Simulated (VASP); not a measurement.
# Which native defect does HfO2 form most easily?, part 3 of 13

Aim: formation energies of the vacancies and antisites of HfO2, in the two limits of its composition. The start is a cell from a database of measured crystal structures.

VASP 6.6.1, plane waves and PAW; the level of theory is named at each step.

So far. Step 2 (The host at zero pressure): The run ended after 3 ionic steps, 0.024 eV below its first step, once forces and stress met EDIFFG = -0.02. The relaxed cell has a = 5.065 Å (conventional setting).

## (3) Screening in the host (continued)

Level of this step: PBE; plane waves and PAW (Hf, O) (VASP).

From OUTCAR (step 3):

```text
  LATTYP: Found a face centered cubic cell.
 ALAT       =     5.0647615618

The static configuration has the point symmetry O_h .

 Found     29 irreducible k-points:

   k-points           NKPTS =     29   k-points in BZ     NKDIM =     29   number of bands    NBANDS=     14

   dimension x,y,z NGX =    24 NGY =   24 NGZ =   24
   dimension x,y,z NGXF=    48 NGYF=   48 NGZF=   48

   ENCUT  =  400.0 eV  29.40 Ry    5.42 a.u.   5.84  5.84  5.84*2*pi/ulx,y,z

   NELECT =      16.0000    total number of electrons

  Total       -1.2351409     -1.2351409     -1.2351409     -0.0000000      0.0000000     -0.0000000
  in kB      -60.9270382    -60.9270382    -60.9270382     -0.0000000      0.0000000     -0.0000000
  external PRESSURE =     -60.9270382 kB  Pullay stress =       0.0000000 kB

  energy-cutoff  :      400.00
  volume of cell :       32.48
      direct lattice vectors                 reciprocal lattice vectors
     0.000000000  2.532380781  2.532380781    -0.197442661  0.197442661  0.197442661
     2.532380781  0.000000000  2.532380781     0.197442661 -0.197442661  0.197442661
     2.532380781  2.532380781  0.000000000     0.197442661  0.197442661 -0.197442661

 POSITION                                       TOTAL-FORCE (eV/Angst)
 -----------------------------------------------------------------------------------
      0.00000      0.00000      0.00000         0.000000     -0.000000     -0.000000
      3.79857      3.79857      3.79857        -0.000000      0.000000     -0.000000
      1.26619      1.26619      1.26619         0.000000     -0.000000      0.000000
 -----------------------------------------------------------------------------------
    total drift:                                0.000000      0.000000      0.000000

 MACROSCOPIC STATIC DIELECTRIC TENSOR (including local field effects in DFT)
 ------------------------------------------------------
           5.116385     0.000000    -0.000000
           0.000000     5.116385     0.000000
           0.000000     0.000000     5.116385
 ------------------------------------------------------

 PIEZOELECTRIC TENSOR (including local field effects)  for field in x, y, z        (C/m^2)
          XX          YY          ZZ          XY          YZ          ZX
  --------------------------------------------------------------------------------
  x     0.00000     0.00000     0.00000     0.00000     0.00000     0.00000
  y     0.00000     0.00000     0.00000     0.00000     0.00000     0.00000
  z     0.00000     0.00000     0.00000     0.00000     0.00000     0.00000

 BORN EFFECTIVE CHARGES (including local field effects) (in |e|, cummulative output)
 ---------------------------------------------------------------------------------
 ion    1
    1     5.54561    -0.00000    -0.00000
    2     0.00000     5.54561     0.00000
    3     0.00000     0.00000     5.54561
 ion    2
    1    -2.77280     0.00000     0.00000
    2     0.00000    -2.77280     0.00000
    3     0.00000     0.00000    -2.77280
 ion    3
    1    -2.77280     0.00000     0.00000
    2     0.00000    -2.77280     0.00000
    3     0.00000     0.00000    -2.77280

 Eigenvectors and eigenvalues of the dynamical matrix
 ----------------------------------------------------

   1 f  =   17.294415 THz   108.664014 2PiTHz  576.879590 cm-1    71.523921 meV
             X         Y         Z           dx          dy          dz
      0.000000  0.000000  0.000000    -0.000000   -0.000000   -0.000000
      3.798571  3.798571  3.798571    -0.291915   -0.644039   -0.000000
      1.266190  1.266190  1.266190     0.291915    0.644039   -0.000000

   2 f  =   17.294415 THz   108.664014 2PiTHz  576.879590 cm-1    71.523921 meV
             X         Y         Z           dx          dy          dz
      0.000000  0.000000  0.000000    -0.000000   -0.000000    0.000000
      3.798571  3.798571  3.798571    -0.644039    0.291915   -0.000000
      1.266190  1.266190  1.266190     0.644039   -0.291915    0.000000

   3 f  =   17.294415 THz   108.664014 2PiTHz  576.879590 cm-1    71.523921 meV
             X         Y         Z           dx          dy          dz
      0.000000  0.000000  0.000000     0.000000   -0.000000    0.000000
      3.798571  3.798571  3.798571     0.000000   -0.000000   -0.707107
      1.266190  1.266190  1.266190    -0.000000    0.000000    0.707107

   4 f  =    7.121597 THz    44.746316 2PiTHz  237.550917 cm-1    29.452547 meV
             X         Y         Z           dx          dy          dz
      0.000000  0.000000  0.000000    -0.031292    0.000915   -0.390000
      3.798571  3.798571  3.798571     0.052045   -0.001521    0.648652
      1.266190  1.266190  1.266190     0.052045   -0.001521    0.648652

   5 f  =    7.121597 THz    44.746316 2PiTHz  237.550917 cm-1    29.452547 meV
             X         Y         Z           dx          dy          dz
      0.000000  0.000000  0.000000     0.334108    0.201887   -0.026334
      3.798571  3.798571  3.798571    -0.555691   -0.335781    0.043798
      1.266190  1.266190  1.266190    -0.555691   -0.335781    0.043798

   6 f  =    7.121597 THz    44.746316 2PiTHz  237.550917 cm-1    29.452547 meV
             X         Y         Z           dx          dy          dz
      0.000000  0.000000  0.000000    -0.201178    0.335143    0.016928
      3.798571  3.798571  3.798571     0.334602   -0.557413   -0.028154
      1.266190  1.266190  1.266190     0.334602   -0.557413   -0.028154

   7 f/i=    0.010435 THz     0.065564 2PiTHz    0.348071 cm-1     0.043155 meV
             X         Y         Z           dx          dy          dz
      0.000000  0.000000  0.000000     0.316061   -0.864306    0.000030
      3.798571  3.798571  3.798571     0.095015   -0.259831    0.000009
      1.266190  1.266190  1.266190     0.095015   -0.259831    0.000009

   8 f/i=    0.010435 THz     0.065564 2PiTHz    0.348071 cm-1     0.043155 meV
             X         Y         Z           dx          dy          dz
      0.000000  0.000000  0.000000     0.015793    0.005807    0.920129
      3.798571  3.798571  3.798571     0.004748    0.001746    0.276612
      1.266190  1.266190  1.266190     0.004748    0.001746    0.276612

   9 f/i=    0.010435 THz     0.065564 2PiTHz    0.348071 cm-1     0.043155 meV
             X         Y         Z           dx          dy          dz
      0.000000  0.000000  0.000000    -0.864162   -0.316008    0.016827
      3.798571  3.798571  3.798571    -0.259787   -0.094999    0.005058
      1.266190  1.266190  1.266190    -0.259787   -0.094999    0.005058

 MACROSCOPIC STATIC DIELECTRIC TENSOR IONIC CONTRIBUTION
 ------------------------------------------------------
          30.299741     0.000000     0.000000
           0.000000    30.299741    -0.000000
           0.000000    -0.000000    30.299741
 ------------------------------------------------------

 ELASTIC MODULI CONTR FROM IONIC RELAXATION (kBar)
 Direction    XX          YY          ZZ          XY          YZ          ZX
 --------------------------------------------------------------------------------
 XX           0.0000      0.0000      0.0000      0.0000      0.0000      0.0000
 YY           0.0000      0.0000      0.0000      0.0000      0.0000      0.0000
 ZZ           0.0000      0.0000      0.0000      0.0000      0.0000      0.0000
 XY           0.0000      0.0000      0.0000   -282.8453     -0.0000     -0.0000
 YZ           0.0000      0.0000      0.0000     -0.0000   -282.8453      0.0000
 ZX           0.0000      0.0000      0.0000     -0.0000      0.0000   -282.8453
 --------------------------------------------------------------------------------

 PIEZOELECTRIC TENSOR IONIC CONTR  for field in x, y, z        (C/m^2)
          XX          YY          ZZ          XY          YZ          ZX
  --------------------------------------------------------------------------------
  x     0.00000     0.00000     0.00000    -0.00000     0.00000    -0.00000
  y     0.00000     0.00000     0.00000     0.00000    -0.00000     0.00000
  z     0.00000     0.00000     0.00000    -0.00000     0.00000     0.00000

[... 1 part as in an earlier step ...]

[... 3 further parts left out ...]
```

CONTCAR:

```
HfO2
   1.00000000000000
     0.0000000000000000    2.5323807809000001    2.5323807809000001
     2.5323807809000001    0.0000000000000000    2.5323807809000001
     2.5323807809000001    2.5323807809000001    0.0000000000000000
  Hf              O
     1     2
Direct
     0.0000000000000000    0.0000000000000000    0.0000000000000000
     0.7500000000000000    0.7500000000000000    0.7500000000000000
     0.2500000000000000    0.2500000000000000    0.2500000000000000
```

Energies printed during the response cycles are not total energies of the cell.

This step gave:

| Item | Value |
| --- | --- |
| pressure of the cell | -6.093 GPa |
| largest force of the cell | 0 eV/Å |
| Fermi energy | 4.816 eV |
| gap on the k-mesh | 3.769 eV |
| least direct gap on the k-mesh | 3.769 eV |

Electronic dielectric tensor with local fields:

```
5.12 0.00 0.00
0.00 5.12 0.00
0.00 0.00 5.12
```

Ionic part of the static dielectric tensor:

```
30.30  0.00  0.00
 0.00 30.30  0.00
 0.00  0.00 30.30
```

Born effective charge (e), principal values of the symmetric part by kind of site:

```tsv
atom	atoms with these values	low	middle	high	mean
Hf1	1	5.55	5.55	5.55	5.55
O2	2	-2.77	-2.77	-2.77	-2.77
```

In full for Hf1:

```
5.55 0.00 0.00
0.00 5.55 0.00
0.00 0.00 5.55
```

Infrared lines, with heights relative to the strongest:

```tsv
position (cm⁻¹)	lines merged	squared mode dipole, relative
238	3	100
577	3	0.0
```

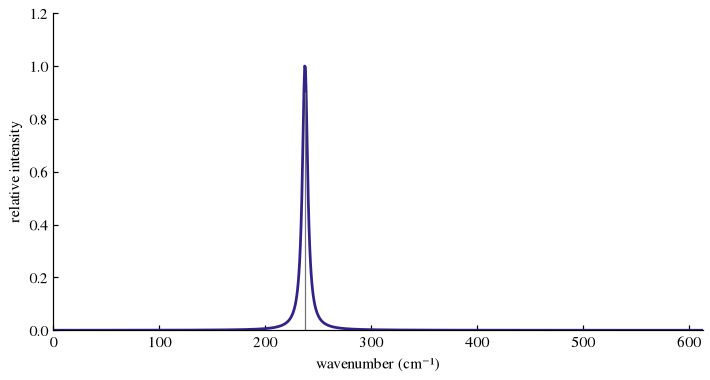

The infrared spectrum, broadened with Lorentzians of width 6 cm⁻¹; bars mark the lines.

The electrons screen with a mean of 5.12 and the ions add 30.30; the sum enters the correction.

Measured cost of this study's runs, whether or not they are used above (VASP), all on 8 MPI ranks of Intel Xeon Platinum 8488C (Sapphire Rapids), shared host:

| run | level | formula | atoms | charge | k-mesh | cutoff | wall time |
| --- | --- | --- | --- | --- | --- | --- | --- |
| cell relaxation | PBE | HfO2 | 3 | 0 | 6×6×6 | 520 eV | 11 s |
| DFPT phonons and dielectric response | PBE | HfO2 | 3 | 0 | 8×8×8 | 400 eV | 49 s |
| SCF | PBE | HfO2 | 36 | 0 | 2×2×2 | 400 eV | 79 s |
| cell relaxation | PBE | Hf | 2 | 0 | 10×10×5 | 400 eV | 5 s |
| relaxation of atoms | PBE, spin-polarised | O | 2 | 0 | 1×1×1 | 400 eV | 32 s |
| relaxation of atoms | PBE | Hf11O24 | 35 | 0 | 2×2×2 | 400 eV | 11 min |
| relaxation of atoms | PBE, spin-polarised | Hf11O24 | 35 | -1 | 2×2×2 | 400 eV | 50 min |
| relaxation of atoms | PBE | Hf11O24 | 35 | -2 | 2×2×2 | 400 eV | 8.3 min |
| relaxation of atoms | PBE | Hf12O23 | 35 | 0 | 2×2×2 | 400 eV | 5.1 min |
| relaxation of atoms | PBE, spin-polarised | Hf12O23 | 35 | +1 | 2×2×2 | 400 eV | 15 min |
| relaxation of atoms | PBE | Hf12O23 | 35 | +2 | 2×2×2 | 400 eV | 14 min |
| relaxation of atoms | PBE | Hf13O23 | 36 | 0 | 2×2×2 | 400 eV | 20 min |

Unfinished runs aren't counted, among them the first legs of relaxations that had to be continued: 25 min for Hf13O23, 47 min for Hf12O23 and 26 min for Hf12O23.

(Part 3 of 13 ends here.)

[Lines on the potential files, build, host, timing and source positions are cut from VASP's logs without a mark.]

[Logs are printed without paths, hosts, clocks, repeated set-up lines and the standing remarks that a program may print on its own settings, such as how far it seeks lower states.]

[Hosts, paths, dates, database ids (printed as entryN), source tags and the programs' standing remarks are cut or masked in the printed files.]

[Runs that stopped without an error message from VASP are left out.]

[In band tables of VASP the shares of atoms and orbitals are scaled to a sum of 1 inside the atoms' spheres.]
